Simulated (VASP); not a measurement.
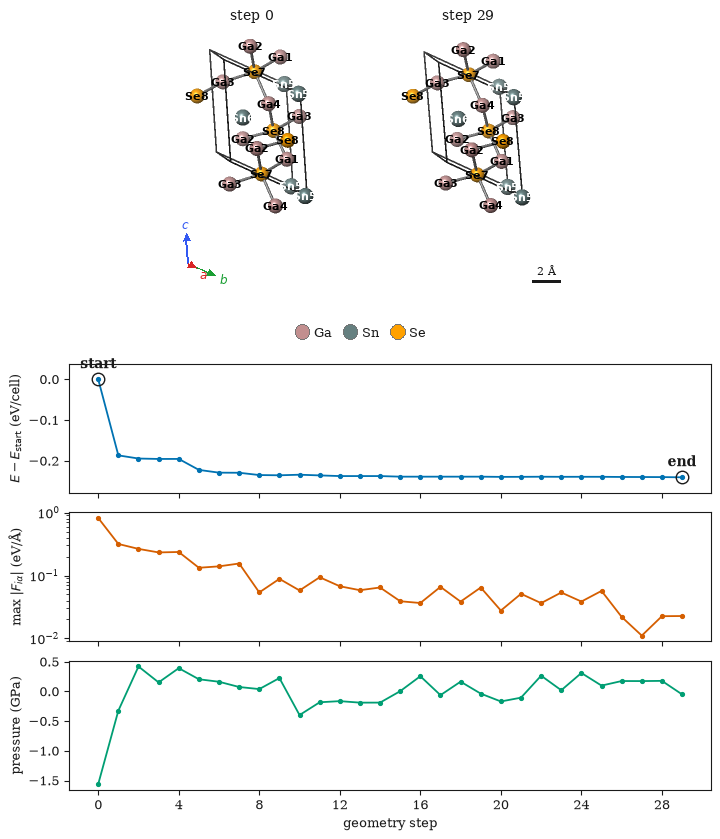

First and last geometry of a relaxation of solid Ga₂SnSe (a generated structure, set up in P1), with the history of the run. A ball-and-stick model of the cell of the calculation, reduced to other axes, seen from a free direction. Lengths and directions refer to the drawn axes.

The run lets cell and atoms move.

The calculation used Kohn-Sham DFT of a periodic cell, PBE, VASP PAW PBE potentials, recommended (VASP).

Input
```
SYSTEM = Ga2SnSe
PREC = Normal ; ENCUT = 520
EDIFF = 1E-5 ; ISMEAR = 0
SIGMA = 0.15 ; LREAL = Auto
LASPH = .TRUE. ; NELM = 80
ALGO = Fast ; ISIF = 3
LWAVE = .FALSE. ; LCHARG = .FALSE.
GGA = PE ; IBRION = 2
NSW = 110 ; EDIFFG = -0.03
ISYM = 0 ; KPAR = 4
```

Launched with:
```bash
cat potpaw_PBE.64/Ga_d/POTCAR potpaw_PBE.64/Sn_d/POTCAR potpaw_PBE.64/Se/POTCAR > POTCAR
mpirun -np 4 vasp_std > vasp.out
```

Read the history and describe the run.

It converged. After 29 geometry steps the energy has fallen by 0.240 eV per cell of the calculation. The largest force component goes from 0.82 to 0.023 eV/Å. The pressure goes from −1.56 to −0.05 GPa. The largest move relative to the cell is that of Sn5, 0.11 Å roughly along [1 3 0]. By element the largest moves are Sn 0.11 Å, Ga 0.09 Å, Se 0.07 Å. The drawn cell changes as follows: a 6.081 → 6.065 Å (−0.3 %), b 6.139 → 6.069 Å (−1.1 %), c 7.602 → 7.480 Å (−1.6 %), α 112.7° → 113.9°, β 112.7° → 113.9°, γ 90.9° → 90.0°; the volume changes by −4.8 %. Among the contacts that change: Ga3–Se8 2.726 → 2.621 Å, Ga4–Se7 2.709 → 2.614 Å, Ga1–Se8 2.534 → 2.622 Å, Ga2–Se7 2.698 → 2.617 Å. Bond angles that change, for instance: Ga1–Se7–Ga3 114.4° → 110.4°, Ga3–Se7–Ga4 105.2° → 108.5°, Ga3–Se8–Ga4 105.1° → 108.3°. The space group (tolerance 0.01 Å) goes from P1 (No. 1) to C2 (No. 5).

Timing: the PBE cell relaxation behind this (8 atoms in its input) took 29 min on 4 MPI ranks of Intel Xeon Platinum 8488C (Sapphire Rapids). The host was shared with other jobs.

A second look at the settings:

The output of the VASP run above holds a warning:

```
You have a (more or less) 'small supercell' and for smaller cells
it is recommended to use the reciprocal-space projection scheme!
The real-space optimization is not efficient for small cells and it
is also less accurate ...
Therefore, set LREAL=.FALSE. in the INCAR file.
```

LREAL = Auto evaluates the projectors on a real-space grid. That approximation is meant to save time in large cells, and LREAL = .FALSE. avoids its error.

So the calculation was run again with this line in the INCAR, and nothing else changed:

```
LREAL = .FALSE.
```

The warning no longer appears.

|  | first run | second run |
| --- | --- | --- |
| relaxed length of the second cell vector (Å) | 7.480 | 7.481 |

Here the values hardly move, which could only be known by checking. The table's cell vectors are those of the input file, which needn't be the axes named or drawn above.

Both runs used VASP 6.6.1, the later one in a build with local bug fixes. The second took 91 min on one core of an Intel Xeon Platinum 8375C, on a shared host.
